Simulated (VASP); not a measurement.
Run report: C, geometry relaxation (part 2 of 2)

The same run, continued: C (Fd-3m, 2 atoms in the cell); Kohn-Sham DFT of a periodic cell, PBE, VASP PAW PBE potentials, recommended, no spin polarisation (VASP 6.6.1); cutoff 350 eV, 14×14×14 k-mesh, Gaussian smearing of 0.02 eV. The structure derives from an entry of the Crystallography Open Database.

Geometry of the input (Å; fractional positions):
```
0.0000  1.7834  1.7834
1.7834  0.0000  1.7834
1.7834  1.7834  0.0000
C  0.0000  0.0000  0.0000
C  0.2500  0.2500  0.2500
```

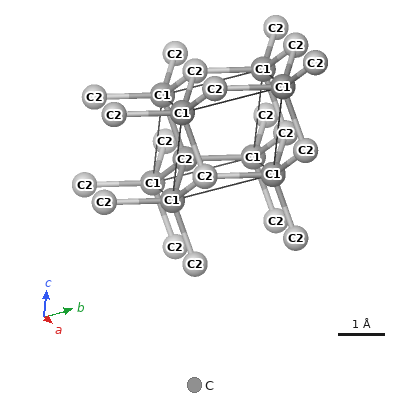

Figure 1. The geometry at step 3, counting from 0 (ball-and-stick view of the cell of the calculation, seen slightly off an axis; neighbours outside the cell are drawn fainter; atoms are numbered from 1 in the order of the input).

### Parts of OUTCAR, continued
```
 k-point     4 :       0.2143    0.0000    0.0000
  band No.  band energies     occupation
      1     -10.4953      2.00000
      2       4.3575      2.00000
      3       8.2906      2.00000
      4       8.2906      2.00000
      5      17.2290      0.00000
      6      17.2290      0.00000
      7      17.6292      0.00000
      8      24.1371      0.00000

 k-point     5 :       0.2857    0.0000    0.0000
  band No.  band energies     occupation
      1      -9.5275      2.00000
      2       1.9294      2.00000
      3       7.7263      2.00000
      4       7.7263      2.00000
      5      17.8466      0.00000
      6      17.8466      0.00000
      7      18.0951      0.00000
      8      24.7894      0.00000

 [... the levels of 18 k-points are left out ...]

 k-point    24 :       0.2857    0.1429    0.0000
  band No.  band energies     occupation
      1      -9.7075      2.00000
      2       3.7099      2.00000
      3       6.4243      2.00000
      4       7.1459      2.00000
      5      15.6814      0.00000
      6      19.7701      0.00000
      7      19.8703      0.00000
      8      22.1724      0.00000

 [... further k-points ...]

------------------------ aborting loop because EDIFF is reached ----------------------------------------

  FORCE on cell =-STRESS in cart. coord.  units (eV):
  Direction    XX          YY          ZZ          XY          YZ          ZX
  --------------------------------------------------------------------------------------
  -------------------------------------------------------------------------------------
  Total       -0.6114562     -0.6114562     -0.6114562     -0.0000000      0.0000000      0.0000000
  in kB      -86.3617760    -86.3617760    -86.3617760     -0.0000000      0.0000000      0.0000000
  external PRESSURE =     -86.3617760 kB  Pullay stress =       0.0000000 kB

 VOLUME and BASIS-vectors are now :
 -----------------------------------------------------------------------------
  energy-cutoff  :      350.00
  volume of cell :       11.34
      direct lattice vectors                 reciprocal lattice vectors
     0.000000000  1.783370000  1.783370000    -0.280368067  0.280368067  0.280368067
     1.783370000  0.000000000  1.783370000     0.280368067 -0.280368067  0.280368067
     1.783370000  1.783370000  0.000000000     0.280368067  0.280368067 -0.280368067

 POSITION                                       TOTAL-FORCE (eV/Angst)
 -----------------------------------------------------------------------------------
      0.00000      0.00000      0.00000        -0.000000     -0.000000      0.000000
      0.89168      0.89168      0.89168         0.000000      0.000000     -0.000000
 -----------------------------------------------------------------------------------
    total drift:                                0.000000      0.000000      0.000000

  FREE ENERGIE OF THE ION-ELECTRON SYSTEM (eV)
  ---------------------------------------------------
  free  energy   TOTEN  =       -18.2190715690 eV

  energy  without entropy=      -18.2190715690  energy(sigma->0) =      -18.21907157

--------------------------------------- Ionic step        2  -------------------------------------------

 number of electron       8.0000000 magnetization

------------------------ aborting loop because EDIFF is reached ----------------------------------------

  FORCE on cell =-STRESS in cart. coord.  units (eV):
  Direction    XX          YY          ZZ          XY          YZ          ZX
  --------------------------------------------------------------------------------------
  -------------------------------------------------------------------------------------
  Total        0.9920822      0.9920822      0.9920822      0.0000000      0.0000000     -0.0000000
  in kB      146.5086976    146.5086976    146.5086976      0.0000000      0.0000000     -0.0000000
  external PRESSURE =     146.5086976 kB  Pullay stress =       0.0000000 kB

 VOLUME and BASIS-vectors are now :
 -----------------------------------------------------------------------------
  energy-cutoff  :      350.00
  volume of cell :       10.85
      direct lattice vectors                 reciprocal lattice vectors
     0.000000000  1.757066835  1.757066835    -0.284565157  0.284565157  0.284565157
     1.757066835  0.000000000  1.757066835     0.284565157 -0.284565157  0.284565157
     1.757066835  1.757066835  0.000000000     0.284565157  0.284565157 -0.284565157

 POSITION                                       TOTAL-FORCE (eV/Angst)
 -----------------------------------------------------------------------------------
      3.51413      1.75707      1.75707        -0.000000     -0.000000      0.000000
      0.87853      0.87853      0.87853         0.000000      0.000000     -0.000000
 -----------------------------------------------------------------------------------
    total drift:                                0.000000      0.000000      0.000000

  FREE ENERGIE OF THE ION-ELECTRON SYSTEM (eV)
  ---------------------------------------------------
  free  energy   TOTEN  =       -18.2109173790 eV

  energy  without entropy=      -18.2109173790  energy(sigma->0) =      -18.21091738

--------------------------------------- Ionic step        3  -------------------------------------------

 number of electron       7.9999997 magnetization

------------------------ aborting loop because EDIFF is reached ----------------------------------------

  FORCE on cell =-STRESS in cart. coord.  units (eV):
  Direction    XX          YY          ZZ          XY          YZ          ZX
  --------------------------------------------------------------------------------------
  -------------------------------------------------------------------------------------
  Total       -0.0044466     -0.0044466     -0.0044466     -0.0000000      0.0000000      0.0000000
  in kB       -0.6389081     -0.6389081     -0.6389081     -0.0000000      0.0000000      0.0000000
  external PRESSURE =      -0.6389081 kB  Pullay stress =       0.0000000 kB

 VOLUME and BASIS-vectors are now :
 -----------------------------------------------------------------------------
  energy-cutoff  :      350.00
  volume of cell :       11.15
      direct lattice vectors                 reciprocal lattice vectors
     0.000000000  1.773199493  1.773199493    -0.281976169  0.281976169  0.281976169
     1.773199493  0.000000000  1.773199493     0.281976169 -0.281976169  0.281976169
     1.773199493  1.773199493  0.000000000     0.281976169  0.281976169 -0.281976169

 POSITION                                       TOTAL-FORCE (eV/Angst)
 -----------------------------------------------------------------------------------
      0.00000      0.00000      0.00000         0.000000      0.000000      0.000000
      0.88660      0.88660      0.88660        -0.000000     -0.000000     -0.000000
 -----------------------------------------------------------------------------------
    total drift:                                0.000000      0.000000      0.000000

  FREE ENERGIE OF THE ION-ELECTRON SYSTEM (eV)
  ---------------------------------------------------
  free  energy   TOTEN  =       -18.2243733933 eV

  energy  without entropy=      -18.2243733933  energy(sigma->0) =      -18.22437339

--------------------------------------- Ionic step        4  -------------------------------------------

 number of electron       7.9999997 magnetization

------------------------ aborting loop because EDIFF is reached ----------------------------------------

  FORCE on cell =-STRESS in cart. coord.  units (eV):
  Direction    XX          YY          ZZ          XY          YZ          ZX
  --------------------------------------------------------------------------------------
  -------------------------------------------------------------------------------------
  Total        0.0079249      0.0079249      0.0079249      0.0000000      0.0000000     -0.0000000
  in kB        1.1390764      1.1390764      1.1390764      0.0000000      0.0000000     -0.0000000
  external PRESSURE =       1.1390764 kB  Pullay stress =       0.0000000 kB

 VOLUME and BASIS-vectors are now :
 -----------------------------------------------------------------------------
  energy-cutoff  :      350.00
  volume of cell :       11.15
      direct lattice vectors                 reciprocal lattice vectors
     0.000000000  1.772996083  1.772996083    -0.282008519  0.282008519  0.282008519
     1.772996083  0.000000000  1.772996083     0.282008519 -0.282008519  0.282008519
     1.772996083  1.772996083  0.000000000     0.282008519  0.282008519 -0.282008519

 POSITION                                       TOTAL-FORCE (eV/Angst)
 -----------------------------------------------------------------------------------
      3.54599      1.77300      1.77300        -0.000000      0.000000     -0.000000
      0.88650      0.88650      0.88650         0.000000     -0.000000      0.000000
 -----------------------------------------------------------------------------------
    total drift:                                0.000000      0.000000      0.000000

  FREE ENERGIE OF THE ION-ELECTRON SYSTEM (eV)
  ---------------------------------------------------
  free  energy   TOTEN  =       -18.2243728662 eV

  energy  without entropy=      -18.2243728662  energy(sigma->0) =      -18.22437287

--------------------------------------- Ionic step        5  -------------------------------------------

 number of electron       7.9999997 magnetization

------------------------ aborting loop because EDIFF is reached ----------------------------------------

  FORCE on cell =-STRESS in cart. coord.  units (eV):
  Direction    XX          YY          ZZ          XY          YZ          ZX
  --------------------------------------------------------------------------------------
  -------------------------------------------------------------------------------------
  Total       -0.0100041     -0.0100041     -0.0100041     -0.0000000     -0.0000000      0.0000000
  in kB       -1.4371956     -1.4371956     -1.4371956     -0.0000000     -0.0000000      0.0000000
  external PRESSURE =      -1.4371956 kB  Pullay stress =       0.0000000 kB

 VOLUME and BASIS-vectors are now :
 -----------------------------------------------------------------------------
  energy-cutoff  :      350.00
  volume of cell :       11.15
      direct lattice vectors                 reciprocal lattice vectors
    -0.000000000  1.773293958  1.773293958    -0.281961148  0.281961148  0.281961148
     1.773293958  0.000000000  1.773293958     0.281961148 -0.281961148  0.281961148
     1.773293958  1.773293958 -0.000000000     0.281961148  0.281961148 -0.281961148

 POSITION                                       TOTAL-FORCE (eV/Angst)
 -----------------------------------------------------------------------------------
     -0.00000      0.00000      0.00000         0.000000      0.000000      0.000000
      0.88665      0.88665      0.88665        -0.000000     -0.000000     -0.000000
 -----------------------------------------------------------------------------------
    total drift:                                0.000000      0.000000      0.000000

  FREE ENERGIE OF THE ION-ELECTRON SYSTEM (eV)
  ---------------------------------------------------
  free  energy   TOTEN  =       -18.2243722490 eV

  energy  without entropy=      -18.2243722490  energy(sigma->0) =      -18.22437225

--------------------------------------- Ionic step        6  -------------------------------------------

 number of electron       7.9999997 magnetization

 Free energy of the ion-electron system (eV)
  ---------------------------------------------------
  ext. energy  EPLUGINS =         0.00000000
  ---------------------------------------------------
  free energy    TOTEN  =       -18.22437370 eV

  energy without entropy =      -18.22437370  energy(sigma->0) =      -18.22437370

 E-fermi :  10.0635     XC(G=0): -13.3388

 val. band max:        9.9845415354   @ k =   0.0000   0.0000   0.0000
 cond. band min:      14.1622127959   @ k =   0.3571   0.3571   0.0000
 fundamental gap:      4.1776712605
 Fermi energy:        10.0634609427

 k-point     1 :       0.0000    0.0000    0.0000
  band No.  band energies     occupation
      1     -11.7400      2.00000
      2       9.9845      2.00000
      3       9.9845      2.00000
      4       9.9845      2.00000
      5      15.6501      0.00000
      6      15.6501      0.00000
      7      15.6501      0.00000
      8      23.6820      0.00000

 k-point     2 :       0.0714    0.0000    0.0000
  band No.  band energies     occupation
      1     -11.5970      2.00000
      2       9.0367      2.00000
      3       9.7371      2.00000
      4       9.7371      2.00000
      5      15.9761      0.00000
      6      15.9761      0.00000
      7      16.2223      0.00000
      8      23.8026      0.00000

 k-point     3 :       0.1429    0.0000    0.0000
  band No.  band energies     occupation
      1     -11.1692      2.00000
      2       6.9689      2.00000
      3       9.1620      2.00000
      4       9.1620      2.00000
      5      16.7402      0.00000
      6      16.7402      0.00000
      7      17.2150      0.00000
      8      24.1562      0.00000

 k-point     4 :       0.2143    0.0000    0.0000
  band No.  band energies     occupation
      1     -10.4610      2.00000
      2       4.5411      2.00000
      3       8.5154      2.00000
      4       8.5154      2.00000
      5      17.5559      0.00000
      6      17.5559      0.00000
      7      18.0206      0.00000
      8      24.6970      0.00000

 k-point     5 :       0.2857    0.0000    0.0000
  band No.  band energies     occupation
      1      -9.4809      2.00000
      2       2.0834      2.00000
      3       7.9424      2.00000
      4       7.9424      2.00000
      5      18.1759      0.00000
      6      18.1759      0.00000
      7      18.5279      0.00000
      8      25.2889      0.00000

 [... the levels of 18 k-points are left out ...]

 k-point    24 :       0.2857    0.1429    0.0000
  band No.  band energies     occupation
      1      -9.6636      2.00000
      2       3.8886      2.00000
      3       6.6153      2.00000
      4       7.3694      2.00000
      5      15.9913      0.00000
      6      20.1783      0.00000
      7      20.2435      0.00000
      8      22.5916      0.00000

 [... further k-points ...]

------------------------ aborting loop because EDIFF is reached ----------------------------------------

  FORCE on cell =-STRESS in cart. coord.  units (eV):
  Direction    XX          YY          ZZ          XY          YZ          ZX
  --------------------------------------------------------------------------------------
  -------------------------------------------------------------------------------------
  Total       -0.0000389     -0.0000389     -0.0000389      0.0000000      0.0000000      0.0000000
  in kB       -0.0055927     -0.0055927     -0.0055927      0.0000000      0.0000000      0.0000000
  external PRESSURE =      -0.0055927 kB  Pullay stress =       0.0000000 kB

 VOLUME and BASIS-vectors are now :
 -----------------------------------------------------------------------------
  energy-cutoff  :      350.00
  volume of cell :       11.15
      direct lattice vectors                 reciprocal lattice vectors
    -0.000000000  1.773127749  1.773127749    -0.281987578  0.281987578  0.281987578
     1.773127749  0.000000000  1.773127749     0.281987578 -0.281987578  0.281987578
     1.773127749  1.773127749 -0.000000000     0.281987578  0.281987578 -0.281987578

 POSITION                                       TOTAL-FORCE (eV/Angst)
 -----------------------------------------------------------------------------------
      1.77313      1.77313     -0.00000         0.000000     -0.000000     -0.000000
      0.88656      0.88656      0.88656        -0.000000      0.000000      0.000000
 -----------------------------------------------------------------------------------
    total drift:                                0.000000      0.000000      0.000000

  FREE ENERGIE OF THE ION-ELECTRON SYSTEM (eV)
  ---------------------------------------------------
  free  energy   TOTEN  =       -18.2243736984 eV

  energy  without entropy=      -18.2243736984  energy(sigma->0) =      -18.22437370

 reached required accuracy - stopping structural energy minimisation
```

### CONTCAR
```
C
   1.00000000000000
    -0.0000000000000000    1.7731277486317578    1.7731277486317578
     1.7731277486317578    0.0000000000000000    1.7731277486317578
     1.7731277486317578    1.7731277486317578   -0.0000000000000000
  C
     2
Direct
     0.0000000000000000    0.0000000000000000    1.0000000000000000
     0.2500000000000000    0.2500000000000000    0.2500000000000000

  0.00000000E+00  0.00000000E+00  0.00000000E+00
  0.00000000E+00  0.00000000E+00  0.00000000E+00
```

### Trajectory as extended XYZ (Å, eV, eV/Å), 6 frames, from step=0 to step=5
```
2
Lattice="0.0000 1.7834 1.7834 1.7834 0.0000 1.7834 1.7834 1.7834 0.0000" Properties=species:S:1:pos:R:3:forces:R:3 step=0 energy=-18.21907
C     0.0000    0.0000    0.0000    0.0000   0.0000   0.0000
C     0.8917    0.8917    0.8917    0.0000   0.0000   0.0000
2
Lattice="0.0000 1.7571 1.7571 1.7571 0.0000 1.7571 1.7571 1.7571 0.0000" Properties=species:S:1:pos:R:3:forces:R:3 step=1 energy=-18.21092
C     3.5141    1.7571    1.7571    0.0000   0.0000   0.0000
C     0.8785    0.8785    0.8785    0.0000   0.0000   0.0000
2
Lattice="0.0000 1.7732 1.7732 1.7732 0.0000 1.7732 1.7732 1.7732 0.0000" Properties=species:S:1:pos:R:3:forces:R:3 step=2 energy=-18.22437
C     0.0000    0.0000    0.0000    0.0000   0.0000   0.0000
C     0.8866    0.8866    0.8866    0.0000   0.0000   0.0000
2
Lattice="0.0000 1.7730 1.7730 1.7730 0.0000 1.7730 1.7730 1.7730 0.0000" Properties=species:S:1:pos:R:3:forces:R:3 step=3 energy=-18.22437
C     3.5460    1.7730    1.7730    0.0000   0.0000   0.0000
C     0.8865    0.8865    0.8865    0.0000   0.0000   0.0000
2
Lattice="-0.0000 1.7733 1.7733 1.7733 0.0000 1.7733 1.7733 1.7733 -0.0000" Properties=species:S:1:pos:R:3:forces:R:3 step=4 energy=-18.22437
C     0.0000    0.0000    0.0000    0.0000   0.0000   0.0000
C     0.8866    0.8866    0.8866    0.0000   0.0000   0.0000
2
Lattice="-0.0000 1.7731 1.7731 1.7731 0.0000 1.7731 1.7731 1.7731 -0.0000" Properties=species:S:1:pos:R:3:forces:R:3 step=5 energy=-18.22437
C     1.7731    1.7731    0.0000    0.0000   0.0000   0.0000
C     0.8866    0.8866    0.8866    0.0000   0.0000   0.0000
```

Timing: the PBE cell relaxation behind this (2 atoms in its input) needed 6.1 s of wall time on one MPI rank of Intel Xeon 6975P-C (Granite Rapids). Command: `mpirun -np 1 vasp_std > vasp.out`. The host was shared, so the time is rough.

Refining the calculation:

A setting needs another look in the VASP run above. ENCUT = 350 eV lies below the default cutoff (ENMAX) of the C potential. An incomplete basis shows most in the stress, where it acts as a false pressure (Pulay stress), and so also in a relaxed cell. The usual choice for stresses is about 1.3 times the largest ENMAX.

So the calculation was run again with this line in the INCAR, all else as before:

```
ENCUT = 520
```

|  | first run | second run |
| --- | --- | --- |
| relaxed volume per atom (Å³) | 5.57 | 5.70 |
| relaxed length of the first cell vector (Å) | 2.508 | 2.527 |
| gap on the k mesh (eV) | 4.18 | 4.12 |

With the change the relaxed volume per atom grows by 0.13 Å³ (2.3 %) and the gap falls by 0.06 eV. As far as this setting goes, the second run's values are the better ones. The other settings and the input cell are as before, and weren't tested. The table's cell vectors are those of the input file, which needn't be the axes named or drawn above.

Both runs used VASP 6.6.1, the later one in a build with local bug fixes that don't change this comparison. The second took 12 s on one core of an Intel Xeon Platinum 8375C, on a shared host.
